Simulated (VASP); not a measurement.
## ZnS (Wurtzite-2H): structure and properties in VASP

Aim: relax ZnS (Wurtzite-2H), then compute properties on the relaxed cell. The steps: relaxing cell and atoms (SCAN), second relaxation, density, ELF and potential (SCAN), bands along the symmetry lines (SCAN), total and projected DOS (SCAN), optical spectrum (SCAN), volume scan with SCAN, fit for SCAN and ionic relaxation at fixed cell (SCAN), changed input. The start is a cell from a database of measured crystal structures.

Method: SCAN; plane waves and PAW (Zn, S), in VASP 6.6.1.

The database entry behind the starting cell differs from later determinations by our own check (about 0.4 % short), so it need not match the best structure at ambient conditions.

## (1) The starting structure

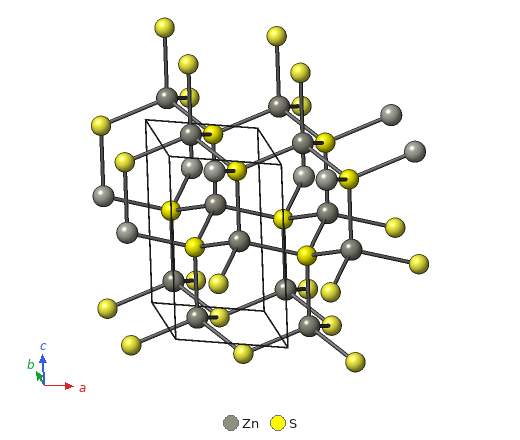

The cell as given, slightly off an axis (zinc grey, sulfur yellow). 2×2×1 cells are drawn. Some periodic images of atoms are drawn too.

## (2) Relaxing cell and atoms (SCAN)

The start need not lie at this functional's minimum. ISIF = 3 frees volume, shape and positions, and EDIFFG sets the threshold on forces and stress at which the search stops. SCAN adds the kinetic-energy density; it is numerically more delicate than r2SCAN.

File INCAR:

```
SYSTEM = ZnS
PREC = Accurate
ENCUT = 400
EDIFF = 1E-06
NELM = 100
ISMEAR = 0
SIGMA = 0.05
LREAL = .FALSE.
ALGO = Normal
METAGGA = SCAN
LASPH = .TRUE.
NBANDS = 24
LORBIT = 11
LWAVE = .FALSE.
LCHARG = .FALSE.
KPAR = 4
IBRION = 2
NSW = 60
ISIF = 3
EDIFFG = -0.01
```

File POSCAR:

```
ZnS
1.0
    3.8110000000      0.0000000000      0.0000000000
   -1.9055000000      3.3004228138      0.0000000000
    0.0000000000      0.0000000000      6.2340000000
Zn S
2 2
Direct
    0.3333333333      0.6666666667      0.0000000000
    0.6666666667      0.3333333333      0.5000000000
    0.3333333333      0.6666666667      0.3850000000
    0.6666666667      0.3333333333      0.8850000000
```

File KPOINTS:

```
Automatic mesh
0
Gamma
8 8 5
0 0 0
```

The projector-augmented-wave data sets are Zn and S (PBE family, release 64).

On the command line:

```sh
mpirun -np 4 vasp_std
```

What it wrote:

```text
[banner, memory and clock lines left out]
running    4 mpi-ranks, on    1 nodes
 distrk:  each k-point on    1 cores,    4 groups
 distr:  one band on    1 cores,    1 groups

 POSCAR found type information on POSCAR ZnS
 POSCAR found :  2 types and       4 ions
|                                                                             |
|               ----> ADVICE to this user running VASP <----                  |
|                                                                             |
|     You enforced a specific xc type in the INCAR file but a different       |
|     [... a line on the potential file left out ...]
|     I HOPE YOU KNOW WHAT YOU ARE DOING!                                     |
|                                                                             |

 LDA part: xc-table for (None), standard interpolation
 POSCAR, INCAR and KPOINTS ok, starting setup
 FFT: planning ... GRIDC
 FFT: planning ... GRID_SOFT
 FFT: planning ... GRID
 WAVECAR not read
 entering main loop
       N       E                     dE             d eps       ncg     rms          rms(c)
DAV:   1     0.174690543591E+03    0.17469E+03   -0.15347E+04  1440   0.154E+03
DAV:   2    -0.375823541316E+02   -0.21227E+03   -0.20625E+03  1568   0.329E+02
DAV:   3    -0.556452411730E+02   -0.18063E+02   -0.17982E+02  1792   0.103E+02
DAV:   4    -0.559656674180E+02   -0.32043E+00   -0.32027E+00  1688   0.145E+01
DAV:   5    -0.559713195009E+02   -0.56521E-02   -0.56518E-02  1816   0.177E+00    0.104E+01
DAV:   6    -0.498973584182E+02    0.60740E+01   -0.33388E+00  1720   0.482E+01    0.929E+00
DAV:   7    -0.499137515652E+02   -0.16393E-01   -0.15045E+00  1824   0.143E+01    0.506E+00
DAV:   8    -0.499531308837E+02   -0.39379E-01   -0.63385E-02  1672   0.205E+00    0.135E+00
DAV:   9    -0.499525046431E+02    0.62624E-03   -0.82386E-03  1832   0.153E+00    0.173E-01
DAV:  10    -0.499523636639E+02    0.14098E-03   -0.14661E-03  1608   0.305E-01    0.131E-01
DAV:  11    -0.499523782761E+02   -0.14612E-04   -0.52212E-04  2128   0.406E-01    0.425E-02
DAV:  12    -0.499524041278E+02   -0.25852E-04   -0.14847E-04  1920   0.223E-01    0.160E-02
DAV:  13    -0.499524014847E+02    0.26432E-05   -0.15094E-05  1720   0.281E-02    0.112E-02
DAV:  14    -0.499523981378E+02    0.33469E-05   -0.65540E-06  1728   0.294E-02    0.158E-02
DAV:  15    -0.499523944971E+02    0.36407E-05   -0.50221E-06  1776   0.292E-02    0.444E-03
DAV:  16    -0.499523942585E+02    0.23856E-06   -0.16059E-06   912   0.793E-03
   1 F= -.49952394E+02 E0= -.49952394E+02  d E =-.499524E+02
 curvature:   0.00 expect dE= 0.000E+00 dE for cont linesearch  0.000E+00
 trial: gam= 0.00000 g(F)=  0.186E-01 g(S)=  0.162E-01 ort = 0.000E+00 (trialstep = 0.100E+01)
 search vector abs. value=  0.348E-01
 bond charge predicted
       N       E                     dE             d eps       ncg     rms          rms(c)
DAV:   1    -0.500951154026E+02   -0.14272E+00   -0.52133E+00  1704   0.270E+01    0.308E+00
DAV:   2    -0.499924065067E+02    0.10271E+00   -0.83633E-01  1720   0.188E+01    0.125E+00
DAV:   3    -0.499795883168E+02    0.12818E-01   -0.44294E-02  1656   0.180E+00    0.631E-01
DAV:   4    -0.499731764376E+02    0.64119E-02   -0.87637E-03  1704   0.756E-01    0.239E-01
DAV:   5    -0.499731796159E+02   -0.31783E-05   -0.17983E-03  1688   0.491E-01    0.165E-01
DAV:   6    -0.499731233492E+02    0.56267E-04   -0.28067E-04  1752   0.150E-01    0.723E-02
DAV:   7    -0.499731049618E+02    0.18387E-04   -0.39101E-05  2064   0.111E-01    0.182E-02
DAV:   8    -0.499731063478E+02   -0.13860E-05   -0.31102E-05  1512   0.577E-02    0.148E-02
DAV:   9    -0.499731058035E+02    0.54426E-06   -0.51603E-07   824   0.582E-03
   2 F= -.49973106E+02 E0= -.49973106E+02  d E =-.207115E-01
[...]
3 F= -.49973284E+02 E0= -.49973284E+02  d E =-.208901E-01
[...]
4 F= -.49976885E+02 E0= -.49976885E+02  d E =-.360084E-02
[...]
5 F= -.49977157E+02 E0= -.49977157E+02  d E =-.387297E-02
[...]
6 F= -.49978249E+02 E0= -.49978249E+02  d E =-.109171E-02
[...]
7 F= -.49978389E+02 E0= -.49978389E+02  d E =-.123190E-02
[...]
8 F= -.49978579E+02 E0= -.49978579E+02  d E =-.190179E-03
 trial-energy change:   -0.000190  1 .order   -0.000099   -0.000492    0.000295
 step:   0.7911(harm=  0.6558)  dis= 0.00066  next Energy=   -49.978614 (dE=-0.225E-03)
 bond charge predicted
       N       E                     dE             d eps       ncg     rms          rms(c)
DAV:   1    -0.499789318415E+02   -0.35270E-03   -0.51926E-03  1680   0.126E+00    0.138E-01
DAV:   2    -0.499786082718E+02    0.32357E-03   -0.12612E-03  1680   0.811E-01    0.567E-02
DAV:   3    -0.499785994412E+02    0.88306E-05   -0.64994E-05  1480   0.554E-02    0.270E-02
DAV:   4    -0.499785988336E+02    0.60759E-06   -0.90561E-06  1720   0.194E-02
   9 F= -.49978599E+02 E0= -.49978599E+02  d E =-.209651E-03
 curvature:  -0.29 expect dE=-0.334E-06 dE for cont linesearch -0.648E-07
 trial: gam=-0.02027 g(F)=  0.736E-07 g(S)=  0.108E-05 ort = 0.103E-04 (trialstep = 0.997E+00)
 search vector abs. value=  0.932E-06
 reached required accuracy - stopping structural energy minimisation
```

Run time: 3.2 min. Hardware: 4 MPI ranks of Intel Xeon Platinum 8488C (Sapphire Rapids), shared host; peak memory 0.82 GiB; 13 min of CPU time.

Lines that name or quote the potential files are left out of all logs, and their timing lines are given in words.

Parts of OUTCAR (step 2):

```text
ion  position               nearest neighbor table
   1  0.333  0.667  0.000-   4 2.31   4 2.31   4 2.31   3 2.40
   2  0.667  0.333  0.500-   3 2.31   3 2.31   3 2.31   4 2.40
   3  0.333  0.667  0.385-   2 2.31   2 2.31   2 2.31   1 2.40
   4  0.667  0.333  0.885-   1 2.31   1 2.31   1 2.31   2 2.40

  LATTYP: Found a hexagonal cell.
 ALAT       =     3.8110000000
 C/A-ratio  =     1.6357911309

 Subroutine GETGRP returns: Found 12 space group operations
 (whereof  6 operations were pure point group operations)

The static configuration has the point symmetry C_3v.
 The point group associated with its full space group is C_6v.

 Found     30 irreducible k-points:

   k-points           NKPTS =     30   k-points in BZ     NKDIM =     30   number of bands    NBANDS=     24

   dimension x,y,z NGX =    28 NGY =   28 NGZ =   42
   dimension x,y,z NGXF=    56 NGYF=   56 NGZF=   84

   ENCUT  =  400.0 eV  29.40 Ry    5.42 a.u.   6.21  6.21 10.17*2*pi/ulx,y,z

   NELECT =      36.0000    total number of electrons

 k-points in reciprocal lattice and weights: Automatic mesh
   0.00000000  0.00000000  0.00000000       0.003
   0.12500000  0.00000000  0.00000000       0.019
   0.25000000  0.00000000  0.00000000       0.019
   0.37500000  0.00000000  0.00000000       0.019
   0.50000000  0.00000000  0.00000000       0.009
   0.12500000  0.12500000  0.00000000       0.019
   0.25000000  0.12500000  0.00000000       0.038
   0.37500000  0.12500000  0.00000000       0.038
   0.25000000  0.25000000  0.00000000       0.019
[...]
0.25000000  0.25000000  0.40000000       0.038
   0.37500000  0.25000000  0.40000000       0.038

 average (electrostatic) potential at core
       1 -41.6721       2 -41.6721       3 -91.5140       4 -91.5140

 E-fermi :   2.2624

 k-point     1 :       0.0000    0.0000    0.0000
  band No.  band energies     occupation
    ...
     14       1.0708      2.00000
     15       1.0708      2.00000
     16       1.9502      2.00000
     17       2.0148      2.00000
     18       2.0148      2.00000
     19       4.8254      0.00000
     20       5.5833      0.00000
     21       8.7663      0.00000
     22       8.7666      0.00000
     23       9.0914      0.00000
    ...

 k-point     2 :       0.1250    0.0000    0.0000
  band No.  band energies     occupation
    ...
     14       0.2783      2.00000
     15       0.8178      2.00000
     16       1.1687      2.00000
     17       1.8056      2.00000
     18       1.8751      2.00000
     19       5.5797      0.00000
     20       6.2730      0.00000
     21       8.3228      0.00000
     22       9.0847      0.00000
     23       9.3538      0.00000
    ...

 k-point     3 :       0.2500    0.0000    0.0000
  band No.  band energies     occupation
    ...
     14      -1.0846      2.00000
     15      -0.2249      2.00000
     16       0.2895      2.00000
     17       1.3593      2.00000
     18       1.5336      2.00000
     19       6.4839      0.00000
     20       6.5487      0.00000
     21       8.3712      0.00000
     22       9.0390      0.00000
     23       9.5191      0.00000
    ...

  Total       -0.0046525     -0.0046525      0.0068071      0.0000000      0.0000000      0.0000000
  in kB       -0.0964969     -0.0964969      0.1411845      0.0000000      0.0000000      0.0000000
  external PRESSURE =      -0.0172697 kB  Pullay stress =       0.0000000 kB

  energy-cutoff  :      400.00
  volume of cell :       77.25
      direct lattice vectors                 reciprocal lattice vectors
     3.792074212  0.000000000 -0.000000000     0.263707919  0.152251838 -0.000000000
    -1.896037106  3.284032601  0.000000000     0.000000000  0.304503676  0.000000000
     0.000000000 -0.000000000  6.202984241     0.000000000  0.000000000  0.161212726

 POSITION                                       TOTAL-FORCE (eV/Angst)
 -----------------------------------------------------------------------------------
     -0.00000      2.18936      0.02826         0.000000     -0.000000     -0.000618
      1.89604      1.09468      3.12975        -0.000000      0.000000     -0.000618
     -0.00000      2.18936      2.35989         0.000000     -0.000000      0.000618
      1.89604      1.09468      5.46139         0.000000     -0.000000      0.000618
 -----------------------------------------------------------------------------------
    total drift:                                0.000003      0.000005     -0.100626

  FREE ENERGIE OF THE ION-ELECTRON SYSTEM (eV)
  ---------------------------------------------------
  free  energy   TOTEN  =       -49.9785988336 eV

  energy  without entropy=      -49.9785988336  energy(sigma->0) =      -49.97859883

 reached required accuracy - stopping structural energy minimisation

 total charge
# of ion       s       p       d       tot
------------------------------------------
    1        0.511   0.496   9.820  10.826
    2        0.511   0.496   9.820  10.826
    3        1.306   2.472   0.000   3.778
    4        1.306   2.472   0.000   3.778
--------------------------------------------------
tot          3.634   5.935  19.639  29.207

[... 3 further parts left out ...]
```

The gap is read on the k-mesh alone, so it is an upper bound where the band edges lie off the mesh. The PAW data sets were made with PBE, which is usual practice but a small mismatch for other functionals. The run keeps the 12 symmetry operations of its start, so it cannot find a distortion of lower symmetry.

Relaxation path:

```
step  energy less that of the first step (eV)  largest force (eV/Å)  pressure (GPa)  volume (Å³)
   1                                   0.0000                0.3101           -1.10        78.41
   2                                  -0.0207                0.1327            0.29        76.90
   3                                  -0.0209                0.1085            0.49        76.77
   4                                  -0.0245                0.0138            0.17        77.18
   5                                  -0.0248                0.0432           -0.03        77.36
   6                                  -0.0259                0.0082           -0.30        77.52
   7                                  -0.0260                0.0171           -0.21        77.48
   8                                  -0.0262                0.0048            0.15        77.17
   9                                  -0.0262                0.0006            0.00        77.25
```

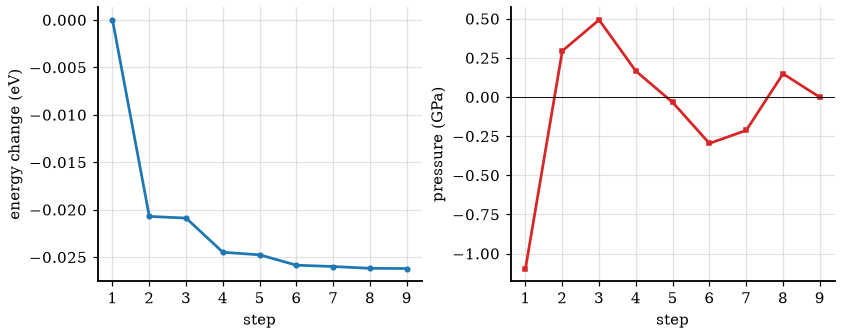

Energy and pressure along the relaxation.

```
conventional cell, symmetrised  before  after  change
                         a (Å)   3.811  3.792  -0.5 %
                         b (Å)   3.811  3.792  -0.5 %
                         c (Å)   6.234  6.203  -0.5 %
              volume (Å³/atom)   19.60  19.31  -1.5 %
```

The atoms that moved most (Å, as changes of fractional coordinates times the final cell):

```
atom     dx     dy      dz  length
  S4  0.000  0.000  -0.028   0.028
 Zn2  0.000  0.000   0.028   0.028
 Zn1  0.000  0.000   0.028   0.028
  S3  0.000  0.000  -0.028   0.028
```

The relaxed structure:

```xyz
4
Lattice="3.7921 0.0000 0.0000 -1.8960 3.2840 0.0000 0.0000 0.0000 6.2030" Properties=species:S:1:pos:R:3 pbc="T T T"
Zn    0.0000    2.1894    0.0283
Zn    1.8960    1.0947    3.1297
S     0.0000    2.1894    2.3599
S     1.8960    1.0947    5.4614
```

Numbers from this step:

```
electrons                       : 36
bands                           : 24
irreducible k-points            : 30
symmetry operations             : 12
free energy (TOTEN)             : -49.98 eV
Fermi energy                    : 2.262 eV
pressure                        : -0.001727 GPa
metallic                        : no
valence top at k                : 0, 0, 0
conduction bottom at k          : 0, 0, 0
least direct gap at k           : 0, 0, 0
SCF cycles over all ionic steps : 75
gap on the k-mesh               : 2.811 eV
least direct gap on the k-mesh  : 2.811 eV
```

It ends with a largest force of 0.001 eV/Å and a pressure of 0.00 GPa. The volume lies -1.5 % from that of the database's start, which holds the thermal and zero-point expansion of its experiment.

(Continued in part 2 of 6.)

[Lines on the potential files, build, host, timing and source positions are cut from VASP's logs without a mark.]

[Logs are printed without paths, hosts, clocks, repeated set-up lines and the standing remarks that a program may print on its own settings, such as how far it seeks lower states.]

[Hosts, paths, dates, database ids (printed as entryN), source tags and the programs' standing remarks are cut or masked in the printed files.]

[In band tables of VASP the shares of atoms and orbitals are scaled to a sum of 1 inside the atoms' spheres.]
